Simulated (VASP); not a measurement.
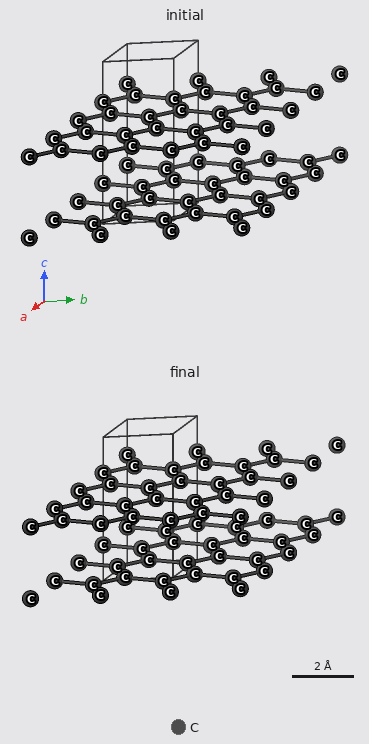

The structure of crystalline C (set up in P6_3/mmc) before (top) and after (bottom) a relaxation, at one scale.

A ball-and-stick model of the cell of the calculation, repeated 4 × 3 × 1 with one cell outlined, seen slightly off an axis.

The run lets cell and atoms move.

Computed with Kohn-Sham DFT of a periodic cell, PBE with D3(BJ), VASP PAW PBE potentials, recommended in VASP.

Input
```
PREC     = Accurate       # precision mode
ENCUT    = 200            # plane-wave cutoff, eV
EDIFF    = 1E-7           # SCF threshold, eV
ISMEAR   = 0              # smearing method
SIGMA    = 0.02           # smearing width, eV
LREAL    = False          # projectors in reciprocal space
LASPH    = True           # aspherical terms in the spheres
NELM     = 100            # most SCF steps
ALGO     = Normal         # electronic algorithm
ISIF     = 3              # what is computed and relaxed
LWAVE    = False          # write WAVECAR
LCHARG   = False          # write CHGCAR
GGA      = PE             # functional
IVDW     = 12             # dispersion correction
IBRION   = 2              # ionic algorithm
NSW      = 80             # ionic steps
EDIFFG   = -0.002         # ionic threshold
```

Run as
```bash
cat potpaw_PBE.64/C/POTCAR > POTCAR
mpirun -np 1 vasp_std > vasp.out
```

Question: Summarise the run.

Answer: No atom moves by more than 0.005 Å relative to the cell. The drawn cell changes as follows: a = b 2.372 → 2.341 Å (−1.3 %), c 5.552 → 4.914 Å (−11.5 %); the volume changes by −13.8 %. Some distances before and after: C–C 1.369 → 1.352 Å. The space group stays P6_3/mmc (No. 194). Over 10 geometry steps the energy falls by 0.762 eV per cell of the calculation. All forces vanish by symmetry, so only the cell relaxes. The pressure goes from −39.23 to 0.02 GPa. The volume changes by over a tenth within one run on a fixed set of plane waves, so the end point should be relaxed again from the new cell.

Cost: the PBE+D3(BJ) cell relaxation behind this (4 atoms in its input) took 33 s of wall time on one MPI rank of Intel Xeon Platinum 8488C (Sapphire Rapids). The host was shared, so the time is rough.

Checking the settings:

A setting needs another look in the VASP run above. ENCUT = 200 eV lies below the default cutoff (ENMAX) of the C potential. An incomplete basis shows most in the stress, where it acts as a false pressure (Pulay stress), and so also in a relaxed cell. The usual choice for stresses is about 1.3 times the largest ENMAX.

The run was repeated with this line in the INCAR, all else as before:

```
ENCUT = 520
```

|  | first run | second run |
| --- | --- | --- |
| relaxed volume per atom (Å³) | 5.83 | 8.48 |
| relaxed length of the first cell vector (Å) | 2.341 | 2.465 |
| relaxed length of the third cell vector (Å) | 4.914 | 6.446 |

With the change the relaxed volume per atom grows by 2.65 Å³ (45 %). As far as this setting goes, the second run's values are the better ones. But the second run ends far from its input cell, whose plane waves it kept, so it should be relaxed again from there. The other settings and the input cell are as before, and weren't tested. The table's cell vectors are those of the input file, which needn't be the axes named or drawn above.

Both runs used VASP 6.6.1, the later one in a build with local bug fixes that don't change this comparison. The second took 60 s on one core of an Intel Xeon 6975P-C, on a shared host.
